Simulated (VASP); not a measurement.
# Run report: ZnO, geometry relaxation (part 3 of 3)

ZnO (P6₃mc, 4 atoms in the cell); Kohn-Sham DFT of a periodic cell, PBE, VASP PAW PBE potentials, recommended, no spin polarisation (VASP 6.6.1); cutoff 350 eV, 12×12×6 k-mesh, Gaussian smearing of 0.02 eV. The structure derives from an entry of the Crystallography Open Database.

Geometry of the input (Å; fractional positions):
```
3.2493  0.0000  0.0000
-1.6247  2.8140  0.0000
0.0000  0.0000  5.2057
Zn 0.3333  0.6667  0.5000
Zn 0.6667  0.3333  0.0000
O  0.6667  0.3333  0.3790
O  0.3333  0.6667  0.8790
```

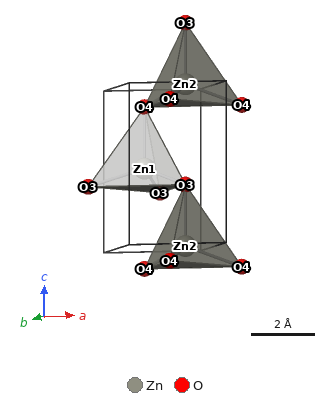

**Figure 1.** The geometry at step 4, counting from 0 (polyhedral view of the cell of the calculation, seen at an oblique angle; polyhedra are completed across the faces of the cell; atoms are numbered from 1 in the order of the input).

### Parts of OUTCAR, continued
```
 -----------------------------------------------------------------------------
  energy-cutoff  :      350.00
  volume of cell :       45.98
      direct lattice vectors                 reciprocal lattice vectors
     3.207041412  0.000000000 -0.000000000     0.311813872  0.180025823  0.000000000
    -1.603520706  2.777379332 -0.000000000    -0.000000000  0.360051646  0.000000000
     0.000000000 -0.000000000  5.162267011    -0.000000000  0.000000000  0.193713343

 POSITION                                       TOTAL-FORCE (eV/Angst)
 -----------------------------------------------------------------------------------
     -0.00000      1.85159      2.57851        -0.000000     -0.000000      0.014054
      1.60352      0.92579      5.15964         0.000000     -0.000000      0.014054
      1.60352      0.92579      1.95918         0.000000     -0.000000     -0.014054
     -0.00000      1.85159      4.54031        -0.000000      0.000000     -0.014054
 -----------------------------------------------------------------------------------
    total drift:                                0.000003     -0.000005      0.002527

  FREE ENERGIE OF THE ION-ELECTRON SYSTEM (eV)
  ---------------------------------------------------
  free  energy   TOTEN  =       -17.9382897493 eV

  energy  without entropy=      -17.9382897493  energy(sigma->0) =      -17.93828975

--------------------------------------- Ionic step        6  -------------------------------------------

 number of electron      35.9999958 magnetization

------------------------ aborting loop because EDIFF is reached ----------------------------------------

  FORCE on cell =-STRESS in cart. coord.  units (eV):
  Direction    XX          YY          ZZ          XY          YZ          ZX
  --------------------------------------------------------------------------------------
  -------------------------------------------------------------------------------------
  Total        0.0293165      0.0293165      0.0238181      0.0000000     -0.0000000      0.0000000
  in kB        1.0216131      1.0216131      0.8300056      0.0000000     -0.0000000      0.0000000
  external PRESSURE =       0.9577440 kB  Pullay stress =       0.0000000 kB

 VOLUME and BASIS-vectors are now :
 -----------------------------------------------------------------------------
  energy-cutoff  :      350.00
  volume of cell :       45.98
      direct lattice vectors                 reciprocal lattice vectors
     3.207622551  0.000000000 -0.000000000     0.311757379  0.179993207  0.000000000
    -1.603811276  2.777882613 -0.000000000    -0.000000000  0.359986414  0.000000000
     0.000000000 -0.000000000  5.159870708    -0.000000000  0.000000000  0.193803306

 POSITION                                       TOTAL-FORCE (eV/Angst)
 -----------------------------------------------------------------------------------
     -0.00000      1.85192      2.57771         0.000000      0.000000      0.000224
      1.60381      0.92596      5.15764        -0.000000     -0.000000      0.000224
      1.60381      0.92596      1.95787        -0.000000      0.000000     -0.000224
     -0.00000      1.85192      4.53781         0.000000      0.000000     -0.000224
 -----------------------------------------------------------------------------------
    total drift:                                0.000003     -0.000005      0.003447

  FREE ENERGIE OF THE ION-ELECTRON SYSTEM (eV)
  ---------------------------------------------------
  free  energy   TOTEN  =       -17.9383210211 eV

  energy  without entropy=      -17.9383210211  energy(sigma->0) =      -17.93832102

--------------------------------------- Ionic step        7  -------------------------------------------

 number of electron      35.9999958 magnetization

------------------------ aborting loop because EDIFF is reached ----------------------------------------

  FORCE on cell =-STRESS in cart. coord.  units (eV):
  Direction    XX          YY          ZZ          XY          YZ          ZX
  --------------------------------------------------------------------------------------
  -------------------------------------------------------------------------------------
  Total       -0.0206695     -0.0206695     -0.0207028      0.0000000     -0.0000000      0.0000000
  in kB       -0.7196925     -0.7196925     -0.7208521      0.0000000     -0.0000000      0.0000000
  external PRESSURE =      -0.7200790 kB  Pullay stress =       0.0000000 kB

 VOLUME and BASIS-vectors are now :
 -----------------------------------------------------------------------------
  energy-cutoff  :      350.00
  volume of cell :       46.01
      direct lattice vectors                 reciprocal lattice vectors
     3.208553345  0.000000000 -0.000000000     0.311666939  0.179940991  0.000000000
    -1.604276672  2.778688703 -0.000000000    -0.000000000  0.359881983  0.000000000
     0.000000000 -0.000000000  5.161126775    -0.000000000  0.000000000  0.193756140

 POSITION                                       TOTAL-FORCE (eV/Angst)
 -----------------------------------------------------------------------------------
     -0.00000      1.85246      2.57834         0.000000      0.000000     -0.000269
      1.60428      0.92623      5.15890         0.000000     -0.000000     -0.000269
      1.60428      0.92623      1.95834        -0.000000     -0.000000      0.000269
     -0.00000      1.85246      4.53891         0.000000      0.000000      0.000269
 -----------------------------------------------------------------------------------
    total drift:                                0.000003     -0.000005      0.002956

  FREE ENERGIE OF THE ION-ELECTRON SYSTEM (eV)
  ---------------------------------------------------
  free  energy   TOTEN  =       -17.9383202193 eV

  energy  without entropy=      -17.9383202193  energy(sigma->0) =      -17.93832022

--------------------------------------- Ionic step        8  -------------------------------------------

 number of electron      35.9999958 magnetization

 Free energy of the ion-electron system (eV)
  ---------------------------------------------------
  ext. energy  EPLUGINS =         0.00000000
  ---------------------------------------------------
  free energy    TOTEN  =       -17.93832622 eV

  energy without entropy =      -17.93832622  energy(sigma->0) =      -17.93832622

 E-fermi :   1.6356     XC(G=0): -11.0943

 val. band max:        1.5263260210   @ k =   0.0000   0.0000   0.0000
 cond. band min:       2.3427762266   @ k =   0.0000   0.0000   0.0000
 fundamental gap:      0.8164502056
 Fermi energy:         1.6355989198

 k-point     1 :       0.0000    0.0000    0.0000
  band No.  band energies     occupation
      1     -16.8854      2.00000
      2     -16.1140      2.00000
      3      -4.4038      2.00000
      4      -4.3458      2.00000
      5      -4.3458      2.00000
      6      -4.2855      2.00000
      7      -4.1433      2.00000
      8      -4.1433      2.00000
      9      -3.0391      2.00000
     10      -3.0391      2.00000
     11      -2.8096      2.00000
     12      -2.8096      2.00000
     13      -2.5255      2.00000
     14       0.6830      2.00000
     15       0.6830      2.00000
     16       1.4169      2.00000
     17       1.5263      2.00000
     18       1.5263      2.00000
     19       2.3428      0.00000
     20       6.8577      0.00000
     21       9.8619      0.00000
     22      14.5852      0.00000

 k-point     2 :       0.0833    0.0000    0.0000
  band No.  band energies     occupation
      1     -16.8446      2.00000
      2     -16.0962      2.00000
      3      -4.4044      2.00000
      4      -4.3366      2.00000
      5      -4.3225      2.00000
      6      -4.2580      2.00000
      7      -4.1493      2.00000
      8      -4.1108      2.00000
      9      -3.0571      2.00000
     10      -3.0420      2.00000
     11      -2.8057      2.00000
     12      -2.7827      2.00000
     13      -2.5342      2.00000
     14       0.4184      2.00000
     15       0.5830      2.00000
     16       1.0450      2.00000
     17       1.3767      2.00000
     18       1.4690      2.00000
     19       2.9127      0.00000
     20       7.1605      0.00000
     21       9.8584      0.00000
     22      13.8120      0.00000

 k-point     3 :       0.1667    0.0000    0.0000
  band No.  band energies     occupation
      1     -16.7300      2.00000
      2     -16.0472      2.00000
      3      -4.5240      2.00000
      4      -4.2600      2.00000
      5      -4.2369      2.00000
      6      -4.1934      2.00000
      7      -4.0847      2.00000
      8      -4.0154      2.00000
      9      -3.1056      2.00000
     10      -3.0411      2.00000
     11      -2.7964      2.00000
     12      -2.7112      2.00000
     13      -2.5494      2.00000
     14      -0.2455      2.00000
     15       0.3173      2.00000
     16       0.4048      2.00000
     17       1.2310      2.00000
     18       1.3152      2.00000
     19       3.8315      0.00000
     20       7.9063      0.00000
     21       9.8297      0.00000
     22      12.4872      0.00000

 k-point     4 :       0.2500    0.0000    0.0000
  band No.  band energies     occupation
      1     -16.5627      2.00000
      2     -15.9852      2.00000
      3      -4.6461      2.00000
      4      -4.2729      2.00000
      5      -4.1821      2.00000
      6      -4.0671      2.00000
      7      -3.8694      2.00000
      8      -3.8356      2.00000
      9      -3.1634      2.00000
     10      -3.0168      2.00000
     11      -2.7854      2.00000
     12      -2.6718      2.00000
     13      -2.4902      2.00000
     14      -1.0411      2.00000
     15      -0.2050      2.00000
     16      -0.0510      2.00000
     17       0.9847      2.00000
     18       1.0999      2.00000
     19       4.8399      0.00000
     20       8.7309      0.00000
     21       9.7618      0.00000
     22      11.2970      0.00000

 k-point     5 :       0.3333    0.0000    0.0000
  band No.  band energies     occupation
      1     -16.3774      2.00000
      2     -15.9344      2.00000
      3      -4.7086      2.00000
      4      -4.3303      2.00000
      5      -4.1167      2.00000
      6      -3.9264      2.00000
      7      -3.6993      2.00000
      8      -3.6140      2.00000
      9      -3.1501      2.00000
     10      -2.9591      2.00000
     11      -2.7734      2.00000
     12      -2.6749      2.00000
     13      -2.3688      2.00000
     14      -1.7166      2.00000
     15      -0.7848      2.00000
     16      -0.4336      2.00000
     17       0.6588      2.00000
     18       0.8756      2.00000
     19       5.8730      0.00000
     20       9.2040      0.00000
     21       9.5476      0.00000
     22      10.4926      0.00000

 [... the levels of 18 k-points are left out ...]

 k-point    24 :       0.3333    0.0000    0.1667
  band No.  band energies     occupation
      1     -16.3480      2.00000
      2     -15.9630      2.00000
      3      -4.7461      2.00000
      4      -4.4483      2.00000
      5      -4.0962      2.00000
      6      -3.9545      2.00000
      7      -3.7406      2.00000
      8      -3.7366      2.00000
      9      -3.0988      2.00000
     10      -2.9480      2.00000
     11      -2.7889      2.00000
     12      -2.6793      2.00000
     13      -2.1281      2.00000
     14      -1.5708      2.00000
     15      -0.8285      2.00000
     16      -0.3394      2.00000
     17       0.6743      2.00000
     18       0.7911      2.00000
     19       5.9336      0.00000
     20       8.6011      0.00000
     21       9.9724      0.00000
     22      10.5444      0.00000

 [... further k-points ...]

------------------------ aborting loop because EDIFF is reached ----------------------------------------

  FORCE on cell =-STRESS in cart. coord.  units (eV):
  Direction    XX          YY          ZZ          XY          YZ          ZX
  --------------------------------------------------------------------------------------
  -------------------------------------------------------------------------------------
  Total       -0.0045666     -0.0045666     -0.0075969      0.0000000      0.0000000      0.0000000
  in kB       -0.1590772     -0.1590772     -0.2646393      0.0000000      0.0000000      0.0000000
  external PRESSURE =      -0.1942646 kB  Pullay stress =       0.0000000 kB

 VOLUME and BASIS-vectors are now :
 -----------------------------------------------------------------------------
  energy-cutoff  :      350.00
  volume of cell :       45.99
      direct lattice vectors                 reciprocal lattice vectors
     3.208028261  0.000000000 -0.000000000     0.311717952  0.179970444  0.000000000
    -1.604014130  2.778233967 -0.000000000    -0.000000000  0.359940888  0.000000000
     0.000000000 -0.000000000  5.160418196    -0.000000000  0.000000000  0.193782744

 POSITION                                       TOTAL-FORCE (eV/Angst)
 -----------------------------------------------------------------------------------
     -0.00000      1.85216      2.57798        -0.000000     -0.000000      0.000082
      1.60401      0.92608      5.15819         0.000000      0.000000      0.000082
      1.60401      0.92608      1.95808        -0.000000     -0.000000     -0.000082
     -0.00000      1.85216      4.53829         0.000000      0.000000     -0.000082
 -----------------------------------------------------------------------------------
    total drift:                                0.000003     -0.000005      0.002835

  FREE ENERGIE OF THE ION-ELECTRON SYSTEM (eV)
  ---------------------------------------------------
  free  energy   TOTEN  =       -17.9383262185 eV

  energy  without entropy=      -17.9383262185  energy(sigma->0) =      -17.93832622

 reached required accuracy - stopping structural energy minimisation
```

### CONTCAR
```
ZnO
   1.00000000000000
     3.2080282609691109    0.0000000000000000   -0.0000000000000000
    -1.6040141304845554    2.7782339674413081   -0.0000000000000000
     0.0000000000000000   -0.0000000000000000    5.1604181963103670
  Zn              O
     2     2
Direct
     0.3333333300000021    0.6666666699999979    0.4995683003185755
     0.6666666699999979    0.3333333300000021    0.9995683003185756
     0.6666666699999979    0.3333333300000021    0.3794416996814254
     0.3333333300000021    0.6666666699999979    0.8794416996814254

  0.00000000E+00  0.00000000E+00  0.00000000E+00
  0.00000000E+00  0.00000000E+00  0.00000000E+00
  0.00000000E+00  0.00000000E+00  0.00000000E+00
  0.00000000E+00  0.00000000E+00  0.00000000E+00
```

### Trajectory as extended XYZ (Å, eV, eV/Å), 8 frames, from step=0 to step=7
```
4
Lattice="3.2493 0.0000 0.0000 -1.6247 2.8140 0.0000 0.0000 0.0000 5.2057" Properties=species:S:1:pos:R:3:forces:R:3 step=0 energy=-17.90035
Zn    0.0000    1.8760    2.6029    0.0000   0.0000  -0.0717
Zn    1.6247    0.9380    0.0000    0.0000   0.0000  -0.0717
O     1.6247    0.9380    1.9730    0.0000   0.0000   0.0717
O     0.0000    1.8760    4.5759    0.0000   0.0000   0.0717
4
Lattice="3.1586 0.0000 0.0000 -1.5793 2.7355 0.0000 0.0000 0.0000 5.0935" Properties=species:S:1:pos:R:3:forces:R:3 step=1 energy=-17.87501
Zn    0.0000    1.8236    2.5434    0.0000   0.0000   0.0566
Zn    1.5793    0.9118    5.0901    0.0000   0.0000   0.0566
O     1.5793    0.9118    1.9339    0.0000   0.0000  -0.0566
O     0.0000    1.8236    4.4806    0.0000   0.0000  -0.0566
4
Lattice="3.2095 0.0000 0.0000 -1.6047 2.7795 0.0000 0.0000 0.0000 5.1564" Properties=species:S:1:pos:R:3:forces:R:3 step=2 energy=-17.93822
Zn    0.0000    1.8530    2.5768    0.0000   0.0000  -0.0265
Zn    1.6047    0.9265    5.1550    0.0000   0.0000  -0.0265
O     1.6047    0.9265    1.9558    0.0000   0.0000   0.0265
O     0.0000    1.8530    4.5340    0.0000   0.0000   0.0265
4
Lattice="3.2087 0.0000 0.0000 -1.6043 2.7788 0.0000 0.0000 0.0000 5.1554" Properties=species:S:1:pos:R:3:forces:R:3 step=3 energy=-17.93821
Zn    0.0000    1.8525    2.5762    0.0000   0.0000  -0.0255
Zn    1.6043    0.9263    5.1539    0.0000   0.0000  -0.0255
O     1.6043    0.9263    1.9555    0.0000   0.0000   0.0255
O     0.0000    1.8525    4.5332    0.0000   0.0000   0.0255
4
Lattice="3.2070 0.0000 -0.0000 -1.6035 2.7774 -0.0000 0.0000 -0.0000 5.1623" Properties=species:S:1:pos:R:3:forces:R:3 step=4 energy=-17.93829
Zn    0.0000    1.8516    2.5785    0.0000   0.0000   0.0141
Zn    1.6035    0.9258    5.1596    0.0000   0.0000   0.0141
O     1.6035    0.9258    1.9592    0.0000   0.0000  -0.0141
O     0.0000    1.8516    4.5403    0.0000   0.0000  -0.0141
4
Lattice="3.2076 0.0000 -0.0000 -1.6038 2.7779 -0.0000 0.0000 -0.0000 5.1599" Properties=species:S:1:pos:R:3:forces:R:3 step=5 energy=-17.93832
Zn    0.0000    1.8519    2.5777    0.0000   0.0000   0.0002
Zn    1.6038    0.9260    5.1576    0.0000   0.0000   0.0002
O     1.6038    0.9260    1.9579    0.0000   0.0000  -0.0002
O     0.0000    1.8519    4.5378    0.0000   0.0000  -0.0002
4
Lattice="3.2086 0.0000 -0.0000 -1.6043 2.7787 -0.0000 0.0000 -0.0000 5.1611" Properties=species:S:1:pos:R:3:forces:R:3 step=6 energy=-17.93832
Zn    0.0000    1.8525    2.5783    0.0000   0.0000  -0.0003
Zn    1.6043    0.9262    5.1589    0.0000   0.0000  -0.0003
O     1.6043    0.9262    1.9583    0.0000   0.0000   0.0003
O     0.0000    1.8525    4.5389    0.0000   0.0000   0.0003
4
Lattice="3.2080 0.0000 -0.0000 -1.6040 2.7782 -0.0000 0.0000 -0.0000 5.1604" Properties=species:S:1:pos:R:3:forces:R:3 step=7 energy=-17.93833
Zn    0.0000    1.8522    2.5780    0.0000   0.0000   0.0001
Zn    1.6040    0.9261    5.1582    0.0000   0.0000   0.0001
O     1.6040    0.9261    1.9581    0.0000   0.0000  -0.0001
O     0.0000    1.8522    4.5383    0.0000   0.0000  -0.0001
```

### Key numbers

- outcome: converged
- space group (tolerance 0.01 Å): P6₃mc (186)
- electrons treated: 36
- free energy: −17.9383 eV
- Fermi energy: 1.636 eV
- gap on the k-point mesh: 0.82 eV
- pressure: −0.02 GPa
- final volume: 45.99 Å³
- largest force (length of the vector) at the end: under 0.001 eV/Å
- final cell: a = 3.208 Å, b = 3.208 Å, c = 5.160 Å, α = 90.00°, β = 90.00°, γ = 120.00°
- wall time: 55 s (CPU time 3.3 min)
- peak memory: 0.15 GiB

Hardware used: 4 MPI ranks of Intel Xeon Platinum 8375C (Ice Lake). The host was shared with other jobs.

A closer look at the VASP input:

There is a fault in the input of the VASP run above. ENCUT = 350 eV lies below the default cutoff (ENMAX) of the O potential. An incomplete basis shows most in the stress, where it acts as a false pressure (Pulay stress), and so also in a relaxed cell. The usual choice for stresses is about 1.3 times the largest ENMAX.

The run was repeated with this line in the INCAR, and nothing else changed:

```
ENCUT = 520
```

|  | first run | second run |
| --- | --- | --- |
| relaxed volume per atom (Å³) | 11.50 | 12.41 |
| relaxed length of the first cell vector (Å) | 3.208 | 3.287 |
| relaxed length of the third cell vector (Å) | 5.160 | 5.304 |
| gap on the k mesh (eV) | 0.82 | 0.72 |

With the change the relaxed volume per atom grows by 0.91 Å³ (7.9 %) and the gap falls by 0.10 eV. As far as this setting goes, the second run's values are the better ones. The other settings and the input cell are as before, and weren't tested.

Both runs used VASP 6.6.1, the later one in a build with local bug fixes that don't change this comparison. The second took 165 s on one core of an Intel Xeon 6975P-C, on a shared host.

The calculation was launched with:

```sh
cat potpaw_PBE.64/Zn/POTCAR potpaw_PBE.64/O/POTCAR > POTCAR
mpirun -np 4 vasp_std > vasp.out
```
